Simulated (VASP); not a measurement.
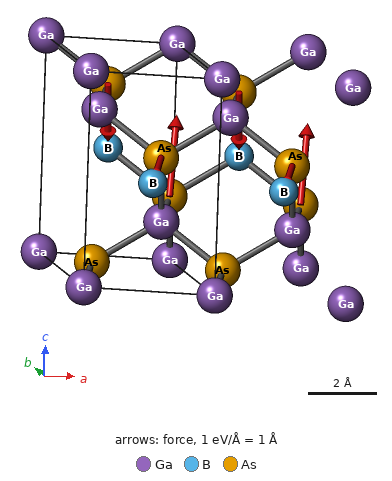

Starting geometry of solid Ga3BAs4 (a generated structure, set up in Cm) with the computed forces as red arrows. A ball-and-stick model of the cell of the calculation, repeated 2 × 1 × 1 with one cell outlined, seen slightly off an axis.

The run lets cell and atoms move.

Computed with VASP, Kohn-Sham DFT of a periodic cell, PBEsol, VASP PAW PBE potentials, recommended.

Input
```
SYSTEM = Ga3BAs4
  ALGO = Fast
  EDIFF = 1E-6
  EDIFFG = -0.01
  ENCUT = 200
  GGA = PS
  IBRION = 2
  ISIF = 3
  ISMEAR = 0
  KPAR = 2
  LASPH = .True.
  LCHARG = .False.
  LREAL = .False.
  LWAVE = .False.
  NELM = 60
  NSW = 40
  PREC = Accurate
  SIGMA = 0.02
```

Run as
```bash
cat potpaw_PBE.64/Ga_d/POTCAR potpaw_PBE.64/B/POTCAR potpaw_PBE.64/As/POTCAR > POTCAR
mpirun -np 2 vasp_std > vasp.out
```

What follows when this structure is relaxed?

It isn't relaxed: the largest force vector, on an As atom, is 2.52 eV/Å. The atoms end up moving mostly along the starting forces (cosine between the two patterns 0.93). The energy falls by 368 meV per atom in 29 geometry steps. Largest force component: 2.5 eV/Å at the start, 0.0063 eV/Å at the end. The pressure goes from −24.68 to −0.01 GPa. The largest move relative to the cell is that of an As atom, 0.27 Å roughly along [−1 −2 0]. By element the largest moves are As 0.27 Å, Ga 0.11 Å, B 0.01 Å. The volume changes by −14.0 %, with a 3.894 → 3.687 Å (−5.3 %), b 6.745 → 6.420 Å (−4.8 %), c 6.745 → 6.428 Å (−4.7 %), α 99.6° → 99.4°. Among the contacts that change: As–As 3.894 → 3.327 Å, As–B 2.385 → 2.011 Å, As–B 2.385 → 2.048 Å, As–B 2.385 → 2.139 Å. Among the angles between lasting bonds that change: As–B–As 109.5° → 119.0°, B–As–B 109.5° → 119.0°, Ga–As–Ga 109.5° → 100.2°. The space group stays Cm (No. 8). At step 1 the optimiser overshot: the energy rose above the start, and later steps came back. The volume changes by over a tenth within one run on a fixed set of plane waves, so the end point should be relaxed again from the new cell.

Run time: the PBEsol cell relaxation behind this (8 atoms in its input) needed 12 min of wall time on 2 MPI ranks of Intel Xeon Platinum 8559C (Emerald Rapids). The host was shared with other jobs, which can slow a run.

Refining the calculation:

A setting needs another look in the VASP run above. ENCUT = 200 eV lies below the default cutoff (ENMAX) of the B potential. An incomplete basis shows most in the stress, where it acts as a false pressure (Pulay stress), and so also in a relaxed cell. The usual choice for stresses is about 1.3 times the largest ENMAX.

The run was repeated with this line in the INCAR, and nothing else changed:

```
ENCUT = 420
```

|  | first run | second run |
| --- | --- | --- |
| relaxed volume per atom (Å³) | 17.95 | 20.15 |
| relaxed length of the first cell vector (Å) | 3.687 | 3.832 |
| relaxed length of the second cell vector (Å) | 6.420 | 6.658 |
| relaxed length of the third cell vector (Å) | 6.428 | 6.691 |
| gap on the k mesh (eV) | 0.44 | 0.34 |

With the change the relaxed volume per atom grows by 2.20 Å³ (12 %) and the gap falls by 0.10 eV. As far as this setting goes, the second run's values are the better ones. The other settings and the input cell are as before, and weren't tested.

Both runs used VASP 6.6.1, the later one in a build with local bug fixes that don't change this comparison. The second took 55 min on one core of an Intel Xeon Platinum 8375C, on a shared host.
